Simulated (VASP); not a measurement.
AlGaN2: geometry relaxation (part 5 of 6)

The same run, continued: AlGaN2 (interface cell, 16 atoms in the cell); Kohn-Sham DFT of a periodic cell, LDA, VASP PAW LDA potentials, recommended, no spin polarisation (VASP 6.6.1); cutoff 220 eV, 3×2×1 k-mesh, Gaussian smearing of 0.05 eV. 

Geometry of the input (Å; fractional positions):
```
3.1562  0.0000  0.0000
0.0000  5.1130  0.0000
0.0000  0.0000  10.9354
Al 0.0000  0.0000  0.1622
Al 0.5000  0.0000  0.4056
Al 0.5000  0.5000  0.0811
Al 0.0000  0.5000  0.3245
N  0.0000  0.6220  0.1622
N  0.5000  0.6220  0.4056
N  0.5000  0.1220  0.0811
N  0.0000  0.1220  0.3245
N  0.0000  0.6220  0.6578
N  0.5000  0.6220  0.9144
N  0.5000  0.1220  0.5722
N  0.0000  0.1220  0.8289
Ga 0.0000  0.0000  0.6578
Ga 0.5000  0.0000  0.9144
Ga 0.5000  0.5000  0.5722
Ga 0.0000  0.5000  0.8289
```

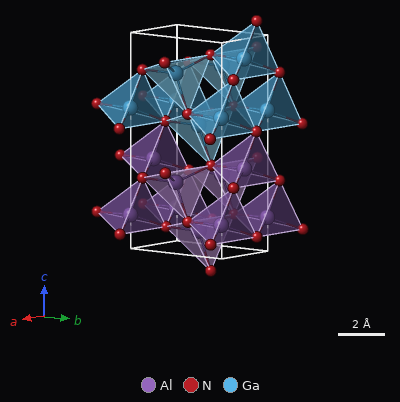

Fig. 1: The geometry at step 8, counting from 0 (polyhedral view of the cell of the calculation, seen at an oblique angle; polyhedra are completed across the faces of the cell).

Parts of OUTCAR, continued
```
 k-point     2 :       0.3333    0.0000    0.0000
  band No.  band energies     occupation
      1      -9.0584      2.00000
      2      -8.5831      2.00000
      3      -8.4238      2.00000
      4      -8.4050      2.00000
      5      -7.9601      2.00000
      6      -7.5922      2.00000
      7      -7.0249      2.00000
      8      -6.6522      2.00000
      9      -6.4602      2.00000
     10      -6.4349      2.00000
     11      -6.3878      2.00000
     12      -6.2960      2.00000
     13      -6.2869      2.00000
     14      -6.2619      2.00000
     15      -6.2504      2.00000
     16      -6.2222      2.00000
     17      -6.2190      2.00000
     18      -6.2121      2.00000
     19      -6.1652      2.00000
     20      -6.1516      2.00000
     21      -6.1143      2.00000
     22      -6.0649      2.00000
     23      -6.0305      2.00000
     24      -5.8680      2.00000
     25      -5.5046      2.00000
     26      -4.7852      2.00000
     27      -4.3273      2.00000
     28      -4.2910      2.00000
     29       0.2451      2.00000
     30       0.6391      2.00000
     31       0.9967      2.00000
     32       1.2762      2.00000
     33       1.5892      2.00000
     34       1.8040      2.00000
     35       1.8975      2.00000
     36       2.2464      2.00000
     37       2.3836      2.00000
     38       2.4294      2.00000
     39       3.0667      2.00000
     40       3.5253      2.00000
     41       3.7446      2.00000
     42       3.9554      2.00000
     43       4.0611      2.00000
     44       4.7843      2.00000
     45       4.9554      2.00000
     46       4.9927      2.00000
     47       5.3381      2.00000
     48       5.4248      2.00000
     49       5.9385      2.00000
     50       6.2037      2.00000
     51       6.5352      2.00000
     52       6.5858      2.00000
     53      11.4781      0.00000
     54      13.0007      0.00000
     55      13.2501      0.00000
     56      13.3651      0.00000
     57      13.7464      0.00000
     58      13.7947      0.00000
     59      14.5434      0.00000
     60      14.9150      0.00000
     61      15.2463      0.00000
     62      15.5434      0.00000
     63      16.0564      0.00000
     64      16.1039      0.00000

 k-point     3 :       0.0000    0.5000    0.0000
  band No.  band energies     occupation
      1      -9.1567      2.00000
      2      -9.1567      2.00000
      3      -8.5905      2.00000
      4      -8.5905      2.00000
      5      -8.2161      2.00000
      6      -8.2161      2.00000
      7      -7.2211      2.00000
      8      -7.2211      2.00000
      9      -6.5190      2.00000
     10      -6.5190      2.00000
     11      -6.4842      2.00000
     12      -6.4842      2.00000
     13      -6.3971      2.00000
     14      -6.3971      2.00000
     15      -6.3433      2.00000
     16      -6.3433      2.00000
     17      -6.2350      2.00000
     18      -6.2350      2.00000
     19      -6.1322      2.00000
     20      -6.1322      2.00000
     21      -6.1023      2.00000
     22      -6.1022      2.00000
     23      -6.0300      2.00000
     24      -6.0300      2.00000
     25      -5.8675      2.00000
     26      -5.8675      2.00000
     27      -4.8069      2.00000
     28      -4.8069      2.00000
     29       0.6784      2.00000
     30       0.6784      2.00000
     31       2.4430      2.00000
     32       2.4431      2.00000
     33       2.7341      2.00000
     34       2.7341      2.00000
     35       2.9728      2.00000
     36       2.9728      2.00000
     37       4.3687      2.00000
     38       4.3687      2.00000
     39       4.7599      2.00000
     40       4.7599      2.00000
     41       4.8859      2.00000
     42       4.8859      2.00000
     43       4.9914      2.00000
     44       4.9914      2.00000
     45       5.2001      2.00000
     46       5.2001      2.00000
     47       5.2906      2.00000
     48       5.2906      2.00000
     49       6.3844      2.00000
     50       6.3844      2.00000
     51       7.1119      2.00000
     52       7.1119      2.00000
     53      11.5931      0.00000
     54      11.5931      0.00000
     55      12.7636      0.00000
     56      12.7636      0.00000
     57      13.0578      0.00000
     58      13.0578      0.00000
     59      13.3347      0.00000
     60      13.3347      0.00000
     61      15.1143      0.00000
     62      15.1143      0.00000
     63      15.8262      0.00000
     64      15.8262      0.00000

 k-point     4 :       0.3333    0.5000    0.0000
  band No.  band energies     occupation
      1      -8.6845      2.00000
      2      -8.6845      2.00000
      3      -8.3228      2.00000
      4      -8.3228      2.00000
      5      -7.7552      2.00000
      6      -7.7551      2.00000
      7      -6.9426      2.00000
      8      -6.9425      2.00000
      9      -6.4389      2.00000
     10      -6.4389      2.00000
     11      -6.3978      2.00000
     12      -6.3978      2.00000
     13      -6.3226      2.00000
     14      -6.3226      2.00000
     15      -6.2520      2.00000
     16      -6.2520      2.00000
     17      -6.1905      2.00000
     18      -6.1905      2.00000
     19      -6.1255      2.00000
     20      -6.1255      2.00000
     21      -6.0950      2.00000
     22      -6.0950      2.00000
     23      -5.8567      2.00000
     24      -5.8567      2.00000
     25      -5.4118      2.00000
     26      -5.4118      2.00000
     27      -4.5980      2.00000
     28      -4.5980      2.00000
     29       0.4803      2.00000
     30       0.4803      2.00000
     31       0.7431      2.00000
     32       0.7431      2.00000
     33       1.4236      2.00000
     34       1.4236      2.00000
     35       2.1626      2.00000
     36       2.1626      2.00000
     37       2.4524      2.00000
     38       2.4524      2.00000
     39       4.6174      2.00000
     40       4.6174      2.00000
     41       4.6993      2.00000
     42       4.6993      2.00000
     43       4.8106      2.00000
     44       4.8106      2.00000
     45       5.3699      2.00000
     46       5.3699      2.00000
     47       5.4958      2.00000
     48       5.4958      2.00000
     49       5.8076      2.00000
     50       5.8077      2.00000
     51       5.8268      2.00000
     52       5.8268      2.00000
     53      12.1488      0.00000
     54      12.1488      0.00000
     55      12.2940      0.00000
     56      12.2940      0.00000
     57      13.6995      0.00000
     58      13.6995      0.00000
     59      14.0661      0.00000
     60      14.0661      0.00000
     61      14.3880      0.00000
     62      14.3880      0.00000
     63      16.6141      0.00000
     64      16.6141      0.00000

------------------------ aborting loop because EDIFF is reached ----------------------------------------

  FORCE on cell =-STRESS in cart. coord.  units (eV):
  Direction    XX          YY          ZZ          XY          YZ          ZX
  --------------------------------------------------------------------------------------
  -------------------------------------------------------------------------------------
  Total      -48.0687058    -63.0766650      0.0125004      0.0000000      0.0000000      0.0000000
  in kB     -501.6349021   -658.2548069      0.1304511      0.0000000      0.0000000      0.0000000
  external PRESSURE =    -386.5864193 kB  Pullay stress =       0.0000000 kB

 VOLUME and BASIS-vectors are now :
 -----------------------------------------------------------------------------
  energy-cutoff  :      220.00
  volume of cell :      153.53
      direct lattice vectors                 reciprocal lattice vectors
     3.156157756  0.000000000  0.000000000     0.316840943  0.000000000  0.000000000
     0.000000000  5.112975564  0.000000000     0.000000000  0.195580829  0.000000000
     0.000000000  0.000000000  9.513774356     0.000000000  0.000000000  0.105110754

 POSITION                                       TOTAL-FORCE (eV/Angst)
 -----------------------------------------------------------------------------------
      0.00000      0.03028      1.52524         0.000000      0.003516     -0.006055
      1.57808      0.01494      3.83330         0.000000      0.003342     -0.006176
      1.57808      2.57143      0.79704         0.000000      0.003342      0.006176
      0.00000      2.58677      3.10510         0.000000      0.003516      0.006055
      0.00000      3.28249      1.41781         0.000000     -0.001568      0.007085
      1.57808      3.27027      3.73419         0.000000     -0.002403     -0.001891
      1.57808      0.71378      0.89615         0.000000     -0.002403      0.001891
      0.00000      0.72601      3.21253         0.000000     -0.001568     -0.007085
      0.00000      3.14300      6.17426         0.000000      0.000666     -0.001066
      1.57808      3.15608      8.60896         0.000000     -0.005665      0.012784
      1.57808      0.59960      5.53515         0.000000     -0.005665     -0.012784
      0.00000      0.58651      7.96985         0.000000      0.000666      0.001066
      0.00000      5.01729      6.23708         0.000000      0.005124      0.004917
      1.57808      5.03267      8.69325         0.000000     -0.003013      0.010652
      1.57808      2.47618      5.45086         0.000000     -0.003013     -0.010652
      0.00000      2.46081      7.90703         0.000000      0.005124     -0.004917
 -----------------------------------------------------------------------------------
    total drift:                                0.000000      0.005787      0.001560

  FREE ENERGIE OF THE ION-ELECTRON SYSTEM (eV)
  ---------------------------------------------------
  free  energy   TOTEN  =      -124.7720125192 eV

  energy  without entropy=     -124.7720125192  energy(sigma->0) =     -124.77201252

 reached required accuracy - stopping structural energy minimisation
```

CONTCAR
```
AlGaN2
   1.00000000000000
     3.1561577556999998    0.0000000000000000    0.0000000000000000
     0.0000000000000000    5.1129755643000001    0.0000000000000000
     0.0000000000000000    0.0000000000000000    9.5137743560411572
  Al              N               Ga
     4     8     4
Direct
     0.0000000000000000    0.0059222628835440    0.1603187221045857
     0.5000000000000000    0.0029227973566510    0.4029211054990070
     0.5000000000000000    0.5029227973566509    0.0837771527009937
     0.0000000000000000    0.5059222628835445    0.3263795360954149
     0.0000000000000000    0.6419929010595490    0.1490267626837543
     0.5000000000000000    0.6396023935379342    0.3925031883257222
     0.5000000000000000    0.1396023935379345    0.0941950698742783
     0.0000000000000000    0.1419929010595488    0.3376714955162464
     0.0000000000000000    0.6147106729427050    0.6489812024911333
     0.5000000000000000    0.6172693848345140    0.9048946514435915
     0.5000000000000000    0.1172693848345141    0.5818036067564091
     0.0000000000000000    0.1147106729427051    0.8377170557088672
     0.0000000000000000    0.9812864096719653    0.6555840992774770
     0.5000000000000000    0.9842931777131363    0.9137539642581443
     0.5000000000000000    0.4842931777131363    0.5729442939418563
     0.0000000000000000    0.4812864096719655    0.8311141589225236

  0.00000000E+00  0.00000000E+00  0.00000000E+00
  0.00000000E+00  0.00000000E+00  0.00000000E+00
  0.00000000E+00  0.00000000E+00  0.00000000E+00
  0.00000000E+00  0.00000000E+00  0.00000000E+00
  0.00000000E+00  0.00000000E+00  0.00000000E+00
  0.00000000E+00  0.00000000E+00  0.00000000E+00
  0.00000000E+00  0.00000000E+00  0.00000000E+00
  0.00000000E+00  0.00000000E+00  0.00000000E+00
  0.00000000E+00  0.00000000E+00  0.00000000E+00
  0.00000000E+00  0.00000000E+00  0.00000000E+00
  0.00000000E+00  0.00000000E+00  0.00000000E+00
  0.00000000E+00  0.00000000E+00  0.00000000E+00
  0.00000000E+00  0.00000000E+00  0.00000000E+00
  0.00000000E+00  0.00000000E+00  0.00000000E+00
  0.00000000E+00  0.00000000E+00  0.00000000E+00
  0.00000000E+00  0.00000000E+00  0.00000000E+00
```

Trajectory as extended XYZ (Å, eV, eV/Å), 14 of the 36 frames kept, from step=0 to step=35
```
16
Lattice="3.1562 0.0000 0.0000 0.0000 5.1130 0.0000 0.0000 0.0000 10.9354" Properties=species:S:1:pos:R:3:forces:R:3 step=0 energy=-118.87261
Al    0.0000    0.0000    1.7741    0.0000  -0.0595  -0.4235
Al    1.5781    0.0000    4.4352    0.0000   0.0250   0.3595
Al    1.5781    2.5565    0.8870    0.0000   0.0250  -0.3595
Al    0.0000    2.5565    3.5481    0.0000  -0.0595   0.4235
N     0.0000    3.1803    1.7741    0.0000   0.0878  -0.3496
N     1.5781    3.1803    4.4352    0.0000   0.2608  -0.6255
N     1.5781    0.6238    0.8870    0.0000   0.2608   0.6255
N     0.0000    0.6238    3.5481    0.0000   0.0878   0.3496
N     0.0000    3.1803    7.1933    0.0000  -0.1411   0.3345
N     1.5781    3.1803    9.9998    0.0000  -0.3256   0.6475
N     1.5781    0.6238    6.2577    0.0000  -0.3256  -0.6475
N     0.0000    0.6238    9.0643    0.0000  -0.1411  -0.3345
Ga    0.0000    0.0000    7.1933    0.0000   0.1252   0.3811
Ga    1.5781    0.0000    9.9998    0.0000   0.0276  -0.4000
Ga    1.5781    2.5565    6.2577    0.0000   0.0276   0.4000
Ga    0.0000    2.5565    9.0643    0.0000   0.1252  -0.3811
16
Lattice="3.1562 0.0000 0.0000 0.0000 5.1130 0.0000 0.0000 0.0000 9.9160" Properties=species:S:1:pos:R:3:forces:R:3 step=3 energy=-123.55399
Al    0.0000    5.1120    1.6072    0.0000  -0.9738  -2.2291
Al    1.5781    0.0004    4.0231    0.0000  -0.7182  -1.2493
Al    1.5781    2.5569    0.8030    0.0000  -0.7182   1.2493
Al    0.0000    2.5555    3.2190    0.0000  -0.9738   2.2291
N     0.0000    3.1817    1.6074    0.0000   1.0654  -2.4077
N     1.5781    3.1846    4.0195    0.0000   1.1704  -2.6214
N     1.5781    0.6281    0.8066    0.0000   1.1704   2.6214
N     0.0000    0.6252    3.2187    0.0000   1.0654   2.4077
N     0.0000    3.1779    6.5240    0.0000   0.7091  -1.2164
N     1.5781    3.1749    9.0701    0.0000   0.6019  -1.0548
N     1.5781    0.6184    5.6721    0.0000   0.6019   1.0548
N     0.0000    0.6214    8.2181    0.0000   0.7091   1.2164
Ga    0.0000    0.0021    6.5241    0.0000  -0.7731  -1.2297
Ga    1.5781    0.0005    9.0662    0.0000  -1.0816  -2.1874
Ga    1.5781    2.5569    5.6759    0.0000  -1.0816   2.1874
Ga    0.0000    2.5586    8.2180    0.0000  -0.7731   1.2297
16
Lattice="3.1562 0.0000 0.0000 0.0000 5.1130 0.0000 0.0000 0.0000 9.5128" Properties=species:S:1:pos:R:3:forces:R:3 step=5 energy=-124.53052
Al    0.0000    5.0674    1.4427    0.0000   0.5222   1.3258
Al    1.5781    5.0804    3.8044    0.0000   0.3581  -0.2338
Al    1.5781    2.5239    0.8254    0.0000   0.3581   0.2338
Al    0.0000    2.5109    3.1872    0.0000   0.5222  -1.3258
N     0.0000    3.2305    1.4352    0.0000  -0.5272   0.5443
N     1.5781    3.2389    3.7392    0.0000  -0.3515   1.0418
N     1.5781    0.6824    0.8907    0.0000  -0.3515  -1.0418
N     0.0000    0.6740    3.1946    0.0000  -0.5272  -0.5443
N     0.0000    3.2099    6.2054    0.0000  -0.0409   0.1809
N     1.5781    3.2011    8.6559    0.0000  -0.2658  -0.3477
N     1.5781    0.6447    5.4867    0.0000  -0.2658   0.3477
N     0.0000    0.6534    7.9372    0.0000  -0.0409  -0.1809
Ga    0.0000    5.0802    6.2048    0.0000   0.0649  -0.2415
Ga    1.5781    5.0645    8.6003    0.0000   0.2403   1.3074
Ga    1.5781    2.5081    5.5423    0.0000   0.2403  -1.3074
Ga    0.0000    2.5237    7.9378    0.0000   0.0649   0.2415
16
Lattice="3.1562 0.0000 0.0000 0.0000 5.1130 0.0000 0.0000 0.0000 9.4900" Properties=species:S:1:pos:R:3:forces:R:3 step=8 energy=-124.69755
Al    0.0000    5.0810    1.4836    0.0000   0.1248  -0.0763
Al    1.5781    5.0865    3.7874    0.0000   0.1414   0.4990
Al    1.5781    2.5300    0.8314    0.0000   0.1414  -0.4990
Al    0.0000    2.5245    3.1351    0.0000   0.1248   0.0763
N     0.0000    3.2168    1.4529    0.0000   0.1651  -0.0206
N     1.5781    3.2304    3.7664    0.0000  -0.0328  -0.5157
N     1.5781    0.6739    0.8524    0.0000  -0.0328   0.5157
N     0.0000    0.6603    3.1658    0.0000   0.1651   0.0206
N     0.0000    3.2120    6.1950    0.0000  -0.2808  -0.0665
N     1.5781    3.1971    8.6241    0.0000  -0.0667   0.3982
N     1.5781    0.6406    5.4847    0.0000  -0.0667  -0.3982
N     0.0000    0.6555    7.9138    0.0000  -0.2808   0.0665
Ga    0.0000    5.0787    6.1816    0.0000  -0.0240   0.2440
Ga    1.5781    5.0705    8.6230    0.0000  -0.0270  -0.2451
Ga    1.5781    2.5140    5.4857    0.0000  -0.0270   0.2451
Ga    0.0000    2.5222    7.9272    0.0000  -0.0240  -0.2440
16
Lattice="3.1562 0.0000 0.0000 0.0000 5.1130 0.0000 0.0000 0.0000 9.5236" Properties=species:S:1:pos:R:3:forces:R:3 step=11 energy=-124.72592
Al    0.0000    5.0880    1.4953    0.0000  -0.0253  -0.0126
Al    1.5781    5.0926    3.8161    0.0000  -0.0301  -0.1203
Al    1.5781    2.5361    0.8190    0.0000  -0.0301   0.1203
Al    0.0000    2.5316    3.1398    0.0000  -0.0253   0.0126
N     0.0000    3.2202    1.4606    0.0000   0.1550  -0.2288
N     1.5781    3.2280    3.7680    0.0000   0.0841  -0.0482
N     1.5781    0.6715    0.8671    0.0000   0.0841   0.0482
N     0.0000    0.6637    3.1745    0.0000   0.1550   0.2288
N     0.0000    3.2033    6.2147    0.0000  -0.1326   0.0439
N     1.5781    3.1940    8.6659    0.0000  -0.0143  -0.1576
N     1.5781    0.6375    5.4928    0.0000  -0.0143   0.1576
N     0.0000    0.6469    7.9440    0.0000  -0.1326  -0.0439
Ga    0.0000    5.0767    6.2093    0.0000  -0.0190   0.1194
Ga    1.5781    5.0702    8.6537    0.0000  -0.0178   0.1506
Ga    1.5781    2.5137    5.5050    0.0000  -0.0178  -0.1506
Ga    0.0000    2.5202    7.9494    0.0000  -0.0190  -0.1194
16
Lattice="3.1562 0.0000 0.0000 0.0000 5.1130 0.0000 0.0000 0.0000 9.5454" Properties=species:S:1:pos:R:3:forces:R:3 step=13 energy=-124.74147
Al    0.0000    5.0961    1.5137    0.0000   0.0080  -0.0528
Al    1.5781    5.0972    3.8263    0.0000   0.0102   0.0448
Al    1.5781    2.5407    0.8195    0.0000   0.0102  -0.0448
Al    0.0000    2.5396    3.1320    0.0000   0.0080   0.0528
N     0.0000    3.2328    1.4501    0.0000   0.0638  -0.0673
N     1.5781    3.2325    3.7607    0.0000   0.1050   0.0504
N     1.5781    0.6761    0.8850    0.0000   0.1050  -0.0504
N     0.0000    0.6764    3.1956    0.0000   0.0638   0.0673
N     0.0000    3.1903    6.2234    0.0000  -0.0727   0.0398
N     1.5781    3.1908    8.6800    0.0000  -0.1233  -0.0702
N     1.5781    0.6343    5.5112    0.0000  -0.1233   0.0702
N     0.0000    0.6338    7.9678    0.0000  -0.0727  -0.0398
Ga    0.0000    5.0679    6.2261    0.0000  -0.0182   0.2083
Ga    1.5781    5.0653    8.6893    0.0000   0.0273   0.1077
Ga    1.5781    2.5088    5.5019    0.0000   0.0273  -0.1077
Ga    0.0000    2.5114    7.9651    0.0000  -0.0182  -0.2083
16
Lattice="3.1562 0.0000 0.0000 0.0000 5.1130 0.0000 0.0000 0.0000 9.5305" Properties=species:S:1:pos:R:3:forces:R:3 step=16 energy=-124.75240
Al    0.0000    5.1058    1.5257    0.0000   0.0379  -0.1044
Al    1.5781    5.1031    3.8255    0.0000   0.0347   0.0627
Al    1.5781    2.5466    0.8130    0.0000   0.0347  -0.0627
Al    0.0000    2.5493    3.1127    0.0000   0.0379   0.1044
N     0.0000    3.2481    1.4321    0.0000  -0.0030   0.0464
N     1.5781    3.2416    3.7400    0.0000   0.1060   0.0107
N     1.5781    0.6851    0.8985    0.0000   0.1060  -0.0107
N     0.0000    0.6916    3.2063    0.0000  -0.0030  -0.0464
N     0.0000    3.1740    6.2088    0.0000   0.0685  -0.1716
N     1.5781    3.1816    8.6586    0.0000  -0.0587  -0.1322
N     1.5781    0.6251    5.5104    0.0000  -0.0587   0.1322
N     0.0000    0.6175    7.9602    0.0000   0.0685   0.1716
Ga    0.0000    5.0575    6.2275    0.0000  -0.1034   0.0450
Ga    1.5781    5.0614    8.6963    0.0000  -0.0820  -0.0763
Ga    1.5781    2.5049    5.4727    0.0000  -0.0820   0.0763
Ga    0.0000    2.5010    7.9415    0.0000  -0.1034  -0.0450
```

(Continued in part 6 of 6.)

Cost: the LDA cell relaxation behind this (16 atoms in its input) took 34 s of wall time on 8 MPI ranks of Intel Xeon Platinum 8559C (Emerald Rapids). The command was `mpirun -np 8 vasp_std > vasp.out`. The host was shared, so the time is rough.

A second look at the settings:

A setting needs another look in the VASP run above. ENCUT = 220 eV lies below the default cutoff (ENMAX) of the N potential. An incomplete basis shows most in the stress, where it acts as a false pressure (Pulay stress), and so also in a relaxed cell. The usual choice for stresses is about 1.3 times the largest ENMAX.

The run was repeated with this line in the INCAR, all else as before:

```
ENCUT = 520
```

|  | first run | second run |
| --- | --- | --- |
| relaxed volume per atom (Å³) | 9.60 | 10.82 |
| relaxed length of the third cell vector (Å) | 9.514 | 10.727 |
| gap on the k mesh (eV) | 2.75 | 2.89 |

With the change the relaxed volume per atom grows by 1.22 Å³ (13 %) and the gap rises by 0.14 eV. As far as this setting goes, the second run's values are the better ones. The other settings and the input cell are as before, and weren't tested. Both runs hold part of the cell fixed (LATTICE_CONSTRAINTS).

Both runs used VASP 6.6.1, the later one in a build with local bug fixes that don't change this comparison. The second took 265 s on one core of an Intel Xeon 6975P-C, on a shared host.
